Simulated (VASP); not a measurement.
**Workfunction calculation, with input and output: InP (part 2 of 2)**

InP (slab, 14 atoms in the cell); Kohn-Sham DFT of a periodic cell, PBEsol, VASP PAW PBE potentials, recommended, no spin polarisation (VASP 6.6.1); cutoff 520 eV, 4×6×1 k-mesh, Gaussian smearing of 0.05 eV. The structure derives from an entry of the Crystallography Open Database.

Parts of OUTCAR, continued
```
 k-point     3 :       0.5000    0.0000    0.0000
  band No.  band energies     occupation
      1     -10.9608      2.00000
      2     -10.9560      2.00000
      3     -10.9270      2.00000
      4     -10.9157      2.00000
      5     -10.9139      2.00000
      6     -10.8862      2.00000
      7     -10.8756      2.00000
      8     -10.8394      2.00000
      9     -10.8392      2.00000
     10     -10.8218      2.00000
     11     -10.8064      2.00000
     12     -10.7771      2.00000
     13     -10.7740      2.00000
     14     -10.7568      2.00000
     15     -10.7537      2.00000
     16     -10.7460      2.00000
     17     -10.7174      2.00000
     18     -10.7139      2.00000
     19     -10.7126      2.00000
     20     -10.7069      2.00000
     21     -10.7042      2.00000
     22     -10.6981      2.00000
     23     -10.6753      2.00000
     24     -10.6650      2.00000
     25     -10.6650      2.00000
     26     -10.6556      2.00000
     27     -10.6551      2.00000
     28     -10.6109      2.00000
     29     -10.6105      2.00000
     30     -10.5973      2.00000
     31     -10.5828      2.00000
     32     -10.5288      2.00000
     33     -10.5284      2.00000
     34     -10.5280      2.00000
     35     -10.5262      2.00000
     36      -7.2032      2.00000
     37      -7.0773      2.00000
     38      -6.9191      2.00000
     39      -6.7170      2.00000
     40      -6.6049      2.00000
     41      -6.1312      2.00000
     42      -6.0406      2.00000
     43      -2.1679      2.00000
     44      -1.9861      2.00000
     45      -1.4132      2.00000
     46      -1.0676      2.00000
     47      -0.4109      2.00000
     48      -0.2993      2.00000
     49       0.0255      2.00000
     50       1.9269      2.00000
     51       1.9325      2.00000
     52       1.9800      2.00000
     53       2.0204      2.00000
     54       2.0701      2.00000
     55       2.1494      2.00000
     56       2.1938      2.00000
     57       2.2709      2.00000
     58       2.2809      2.00000
     59       2.3011      2.00000
     60       2.7203      2.00000
     61       2.7544      2.00000
     62       3.0544      2.00000
     63       3.2839      2.00000
     64       3.9422      0.00000
     65       4.4070      0.00000
     66       5.2554      0.00000
     67       5.3330      0.00000
     68       5.7398      0.00000
     69       6.0822      0.00000
     70       6.1087      0.00000
     71       6.1932      0.00000
     72       6.4068      0.00000
     73       6.6017      0.00000
     74       7.0459      0.00000
     75       7.6963      0.00000

 k-point     4 :       0.0000    0.1667    0.0000
  band No.  band energies     occupation
      1     -10.9725      2.00000
      2     -10.9673      2.00000
      3     -10.9504      2.00000
      4     -10.9088      2.00000
      5     -10.9078      2.00000
      6     -10.9007      2.00000
      7     -10.8767      2.00000
      8     -10.8543      2.00000
      9     -10.8505      2.00000
     10     -10.8285      2.00000
     11     -10.8027      2.00000
     12     -10.7720      2.00000
     13     -10.7566      2.00000
     14     -10.7527      2.00000
     15     -10.7426      2.00000
     16     -10.7156      2.00000
     17     -10.7135      2.00000
     18     -10.7071      2.00000
     19     -10.7011      2.00000
     20     -10.6888      2.00000
     21     -10.6883      2.00000
     22     -10.6807      2.00000
     23     -10.6762      2.00000
     24     -10.6731      2.00000
     25     -10.6668      2.00000
     26     -10.6448      2.00000
     27     -10.6401      2.00000
     28     -10.6215      2.00000
     29     -10.6203      2.00000
     30     -10.5926      2.00000
     31     -10.5910      2.00000
     32     -10.5365      2.00000
     33     -10.5353      2.00000
     34     -10.5255      2.00000
     35     -10.5241      2.00000
     36      -7.8134      2.00000
     37      -7.4017      2.00000
     38      -6.8240      2.00000
     39      -6.1267      2.00000
     40      -5.7480      2.00000
     41      -5.5314      2.00000
     42      -5.4768      2.00000
     43      -2.3252      2.00000
     44      -2.1634      2.00000
     45      -1.8615      2.00000
     46      -1.2358      2.00000
     47      -0.2149      2.00000
     48       0.3696      2.00000
     49       0.4399      2.00000
     50       0.4878      2.00000
     51       0.8384      2.00000
     52       0.9820      2.00000
     53       0.9961      2.00000
     54       1.1692      2.00000
     55       1.3101      2.00000
     56       1.6393      2.00000
     57       1.8410      2.00000
     58       1.9907      2.00000
     59       2.2355      2.00000
     60       2.4252      2.00000
     61       2.6190      2.00000
     62       3.1598      2.00000
     63       3.4410      1.99999
     64       4.0651      0.00000
     65       4.7650      0.00000
     66       5.9979      0.00000
     67       6.0192      0.00000
     68       6.4847      0.00000
     69       6.4899      0.00000
     70       6.6532      0.00000
     71       6.7589      0.00000
     72       6.9710      0.00000
     73       7.0359      0.00000
     74       7.1542      0.00000
     75       7.2606      0.00000

 k-point     5 :       0.2500    0.1667    0.0000
  band No.  band energies     occupation
      1     -10.9656      2.00000
      2     -10.9613      2.00000
      3     -10.9408      2.00000
      4     -10.9103      2.00000
      5     -10.9097      2.00000
      6     -10.8967      2.00000
      7     -10.8756      2.00000
      8     -10.8528      2.00000
      9     -10.8510      2.00000
     10     -10.8264      2.00000
     11     -10.8062      2.00000
     12     -10.7732      2.00000
     13     -10.7614      2.00000
     14     -10.7503      2.00000
     15     -10.7450      2.00000
     16     -10.7247      2.00000
     17     -10.7164      2.00000
     18     -10.7111      2.00000
     19     -10.7059      2.00000
     20     -10.6927      2.00000
     21     -10.6908      2.00000
     22     -10.6865      2.00000
     23     -10.6777      2.00000
     24     -10.6696      2.00000
     25     -10.6686      2.00000
     26     -10.6503      2.00000
     27     -10.6436      2.00000
     28     -10.6222      2.00000
     29     -10.6211      2.00000
     30     -10.5921      2.00000
     31     -10.5897      2.00000
     32     -10.5355      2.00000
     33     -10.5345      2.00000
     34     -10.5248      2.00000
     35     -10.5232      2.00000
     36      -7.5904      2.00000
     37      -7.2018      2.00000
     38      -6.6814      2.00000
     39      -6.1581      2.00000
     40      -6.1486      2.00000
     41      -5.7582      2.00000
     42      -5.7281      2.00000
     43      -1.9999      2.00000
     44      -1.9707      2.00000
     45      -1.7337      2.00000
     46      -1.4943      2.00000
     47      -0.7795      2.00000
     48       0.1914      2.00000
     49       0.5763      2.00000
     50       0.6065      2.00000
     51       0.6501      2.00000
     52       0.9036      2.00000
     53       1.2865      2.00000
     54       1.4380      2.00000
     55       1.5184      2.00000
     56       1.8188      2.00000
     57       1.8608      2.00000
     58       1.9143      2.00000
     59       2.2049      2.00000
     60       2.5324      2.00000
     61       2.6991      2.00000
     62       3.1780      2.00000
     63       3.4669      1.99974
     64       4.1331      0.00000
     65       4.6679      0.00000
     66       5.8165      0.00000
     67       6.1169      0.00000
     68       6.1585      0.00000
     69       6.4175      0.00000
     70       6.7922      0.00000
     71       6.9110      0.00000
     72       7.2100      0.00000
     73       7.2282      0.00000
     74       7.4605      0.00000
     75       7.5768      0.00000

 [... the levels of 6 k-points are left out ...]

 k-point    12 :       0.5000    0.5000    0.0000
  band No.  band energies     occupation
      1     -10.9620      2.00000
      2     -10.9533      2.00000
      3     -10.9322      2.00000
      4     -10.9290      2.00000
      5     -10.9258      2.00000
      6     -10.9257      2.00000
      7     -10.9191      2.00000
      8     -10.8673      2.00000
      9     -10.8647      2.00000
     10     -10.8275      2.00000
     11     -10.8172      2.00000
     12     -10.7497      2.00000
     13     -10.7450      2.00000
     14     -10.7345      2.00000
     15     -10.7335      2.00000
     16     -10.7208      2.00000
     17     -10.7197      2.00000
     18     -10.7176      2.00000
     19     -10.7043      2.00000
     20     -10.7014      2.00000
     21     -10.6874      2.00000
     22     -10.6745      2.00000
     23     -10.6689      2.00000
     24     -10.6497      2.00000
     25     -10.6492      2.00000
     26     -10.6478      2.00000
     27     -10.6456      2.00000
     28     -10.6175      2.00000
     29     -10.6132      2.00000
     30     -10.6080      2.00000
     31     -10.5759      2.00000
     32     -10.5520      2.00000
     33     -10.5493      2.00000
     34     -10.5053      2.00000
     35     -10.5050      2.00000
     36      -6.3821      2.00000
     37      -6.2402      2.00000
     38      -6.1330      2.00000
     39      -5.9084      2.00000
     40      -5.8512      2.00000
     41      -5.2739      2.00000
     42      -5.2098      2.00000
     43      -2.3431      2.00000
     44      -2.3375      2.00000
     45      -2.2547      2.00000
     46      -2.1489      2.00000
     47      -2.1416      2.00000
     48      -1.8937      2.00000
     49      -1.8908      2.00000
     50       0.4494      2.00000
     51       0.4654      2.00000
     52       0.4740      2.00000
     53       0.5929      2.00000
     54       1.1808      2.00000
     55       1.2861      2.00000
     56       1.3235      2.00000
     57       1.3544      2.00000
     58       1.9102      2.00000
     59       2.0482      2.00000
     60       2.1927      2.00000
     61       2.2118      2.00000
     62       2.9290      2.00000
     63       3.4005      2.00000
     64       3.6916      0.00683
     65       4.4128      0.00000
     66       5.5647      0.00000
     67       5.8012      0.00000
     68       6.6272      0.00000
     69       7.0716      0.00000
     70       7.2076      0.00000
     71       7.3847      0.00000
     72       7.6100      0.00000
     73       7.6533      0.00000
     74       7.6562      0.00000
     75       7.7217      0.00000

------------------------ aborting loop because EDIFF is reached ----------------------------------------

  FORCE on cell =-STRESS in cart. coord.  units (eV):
  Direction    XX          YY          ZZ          XY          YZ          ZX
  --------------------------------------------------------------------------------------
  -------------------------------------------------------------------------------------
  Total       -1.9589001     -1.2199056      2.3331767      0.0000000      0.0000000      0.0000000
  in kB       -7.4117513     -4.6156703      8.8278750      0.0000000      0.0000000      0.0000000
  external PRESSURE =      -1.0665156 kB  Pullay stress =       0.0000000 kB

 VOLUME and BASIS-vectors are now :
 -----------------------------------------------------------------------------
  energy-cutoff  :      520.00
  volume of cell :      423.45
      direct lattice vectors                 reciprocal lattice vectors
     5.861000000  0.000000000  0.000000000     0.170619348  0.000000000  0.000000000
     0.000000000  4.144352845  0.000000000     0.000000000  0.241292196  0.000000000
     0.000000000  0.000000000 17.433058534     0.000000000  0.000000000  0.057362281

 POSITION                                       TOTAL-FORCE (eV/Angst)
 -----------------------------------------------------------------------------------
      2.93050      2.07218      2.50000         1.081786      0.000000      1.111563
      0.00000      0.00000      4.57218        -0.337885     -0.000000      0.104228
      2.93050      2.07218      6.64435         0.266630      0.000000      0.081311
      0.00000      0.00000      8.71653        -0.151907      0.000000     -0.000000
      2.93050      2.07218     10.78871         0.266630      0.000000     -0.081311
      0.00000      0.00000     12.86088        -0.337885     -0.000000     -0.104228
      2.93050      2.07218     14.93306         1.081786      0.000000     -1.111563
      4.39575      0.00000      2.50000        -0.306332      0.000000     -1.146863
      1.46525      2.07218      4.57218        -0.545557      0.000000     -0.340603
      4.39575      0.00000      6.64435        -0.035460      0.000000      0.100205
      1.46525      2.07218      8.71653        -0.094456      0.000000     -0.000000
      4.39575      0.00000     10.78871        -0.035460      0.000000     -0.100205
      1.46525      2.07218     12.86088        -0.545557      0.000000      0.340603
      4.39575      0.00000     14.93306        -0.306332      0.000000      1.146863
 -----------------------------------------------------------------------------------
    total drift:                                0.001466      0.000000      0.000000

  FREE ENERGIE OF THE ION-ELECTRON SYSTEM (eV)
  ---------------------------------------------------
  free  energy   TOTEN  =       -60.6773174281 eV

  energy  without entropy=      -60.6772343295  energy(sigma->0) =      -60.67727588
```

CONTCAR
```
InP
   1.00000000000000
     5.8609999999999998    0.0000000000000000    0.0000000000000000
     0.0000000000000000    4.1443528450000002    0.0000000000000000
     0.0000000000000000    0.0000000000000000   17.4330585338000006
  In              P
     7     7
Direct
     0.5000000000000000    0.5000000000000000    0.1434057021999990
     0.0000000000000000    0.0000000000000000    0.2622704680999988
     0.5000000000000000    0.5000000000000000    0.3811352341000003
     0.0000000000000000    0.0000000000000000    0.5000000000000000
     0.5000000000000000    0.5000000000000000    0.6188647658999997
     0.0000000000000000    0.0000000000000000    0.7377295319000012
     0.5000000000000000    0.5000000000000000    0.8565942978000010
     0.7500000000000000    0.0000000000000000    0.1434057021999990
     0.2500000000000000    0.5000000000000000    0.2622704680999988
     0.7500000000000000    0.0000000000000000    0.3811352341000003
     0.2500000000000000    0.5000000000000000    0.5000000000000000
     0.7500000000000000    0.0000000000000000    0.6188647658999997
     0.2500000000000000    0.5000000000000000    0.7377295319000012
     0.7500000000000000    0.0000000000000000    0.8565942978000010

  0.00000000E+00  0.00000000E+00  0.00000000E+00
  0.00000000E+00  0.00000000E+00  0.00000000E+00
  0.00000000E+00  0.00000000E+00  0.00000000E+00
  0.00000000E+00  0.00000000E+00  0.00000000E+00
  0.00000000E+00  0.00000000E+00  0.00000000E+00
  0.00000000E+00  0.00000000E+00  0.00000000E+00
  0.00000000E+00  0.00000000E+00  0.00000000E+00
  0.00000000E+00  0.00000000E+00  0.00000000E+00
  0.00000000E+00  0.00000000E+00  0.00000000E+00
  0.00000000E+00  0.00000000E+00  0.00000000E+00
  0.00000000E+00  0.00000000E+00  0.00000000E+00
  0.00000000E+00  0.00000000E+00  0.00000000E+00
  0.00000000E+00  0.00000000E+00  0.00000000E+00
  0.00000000E+00  0.00000000E+00  0.00000000E+00
```

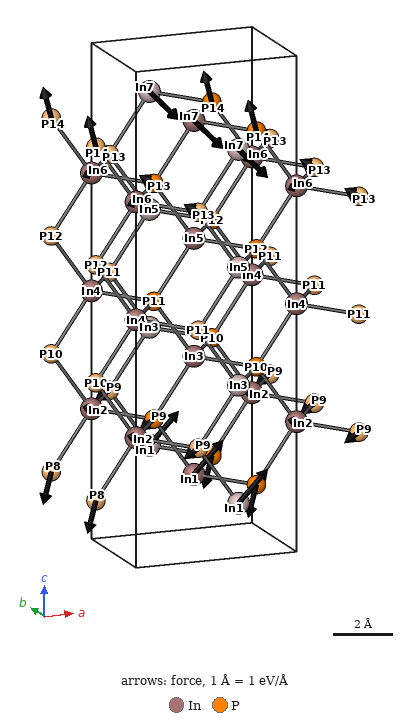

*Forces on the atoms as black arrows (ball-and-stick view of the cell of the calculation, seen slightly off an axis; neighbours outside the cell are drawn fainter; atoms are numbered from 1 in the order of the input); the smallest are left out.*

The largest act on In1, In7 (1.55 eV/Å); P8, P14 (1.19 eV/Å); P9, P13 (0.64 eV/Å). The geometry is not a stationary point of this energy.

The run was set up as follows.

INCAR
```
ALGO = Normal ; DIPOL = 0.5 0.5 0.500
EDIFF = 1E-6 ; ENCUT = 520
GGA = PS ; IDIPOL = 3
ISIF = 2 ; ISMEAR = 0
KPAR = 8 ; LASPH = T
LCHARG = T ; LDIPOL = T
LREAL = F ; LVACPOTAV = T
LVHAR = T ; LWAVE = F
NELM = 80 ; PREC = Accurate
SIGMA = 0.05
```

KPOINTS
```
k-points
0
Gamma
  4 6 1
```

POSCAR
```
InP
1.0
    5.8610000000      0.0000000000      0.0000000000
    0.0000000000      4.1443528450      0.0000000000
    0.0000000000      0.0000000000     17.4330585338
In P
7 7
Direct
    0.5000000000      0.5000000000      0.1434057022
    0.0000000000      0.0000000000      0.2622704681
    0.5000000000      0.5000000000      0.3811352341
    0.0000000000      0.0000000000      0.5000000000
    0.5000000000      0.5000000000      0.6188647659
    0.0000000000      0.0000000000      0.7377295319
    0.5000000000      0.5000000000      0.8565942978
    0.7500000000      0.0000000000      0.1434057022
    0.2500000000      0.5000000000      0.2622704681
    0.7500000000      0.0000000000      0.3811352341
    0.2500000000      0.5000000000      0.5000000000
    0.7500000000      0.0000000000      0.6188647659
    0.2500000000      0.5000000000      0.7377295319
    0.7500000000      0.0000000000      0.8565942978
```

Launched with:
```bash
cat potpaw_PBE.64/In_d/POTCAR potpaw_PBE.64/P/POTCAR > POTCAR
mpirun -np 8 vasp_std > vasp.out
```

Key numbers

| quantity | value |
| --- | --- |
| outcome | converged |
| electrons treated | 126 |
| free energy | −60.6773 eV |
| Fermi energy of the self-consistent step | 3.596 eV |
| gap on the k-point mesh | 0.19 eV |
| largest force (length of the vector) | 1.551 eV/Å |
| hardware | 8 threads of AMD EPYC (Zen 3), 360 GiB of memory available, shared host |
| wall time | 3.4 min (CPU time 27 min) |
| peak memory | 0.61 GiB |

A second look at the settings:

There is a warning in the output of the VASP run above:

```
The minimum charge density times volume of the cell along the axis
of the dipole correction is larger 1E-1, which could mean that your
workfunction is not accurate as there is no field free region in
your cell. Please consider either increasing the size of your cell
along the dipole correction (vacuum dimension) or perhaps
increasing the precision of your calculation.
```

The vacuum is too thin. The density hasn't died away where the dipole correction puts its step in the potential, so the correction isn't reliable.

The run was repeated with 8 Å more vacuum around the slab, and nothing else changed.

The warning no longer appears.

|  | first run | second run |
| --- | --- | --- |
| gap on the k mesh (eV) | 0.19 | 0.40 |
| energy per atom, σ → 0 (eV) | -4.3341 | -4.3384 |
| largest force on an atom (eV/Å) | 1.551 | 1.542 |

With the change the gap rises by 0.21 eV and the energy per atom falls by 0.0043 eV. As far as this setting goes, the second run's values are the better ones. The other settings are as before, and weren't tested. A separate warning, that VASP found no points to average the vacuum level over, does appear in the second run's output, so the level should be checked against the potential.

Both runs used VASP 6.6.1, the later one in a build with local bug fixes that don't change this comparison. The second took 34 min on one core of an Intel Xeon Platinum 8375C, on a shared host.
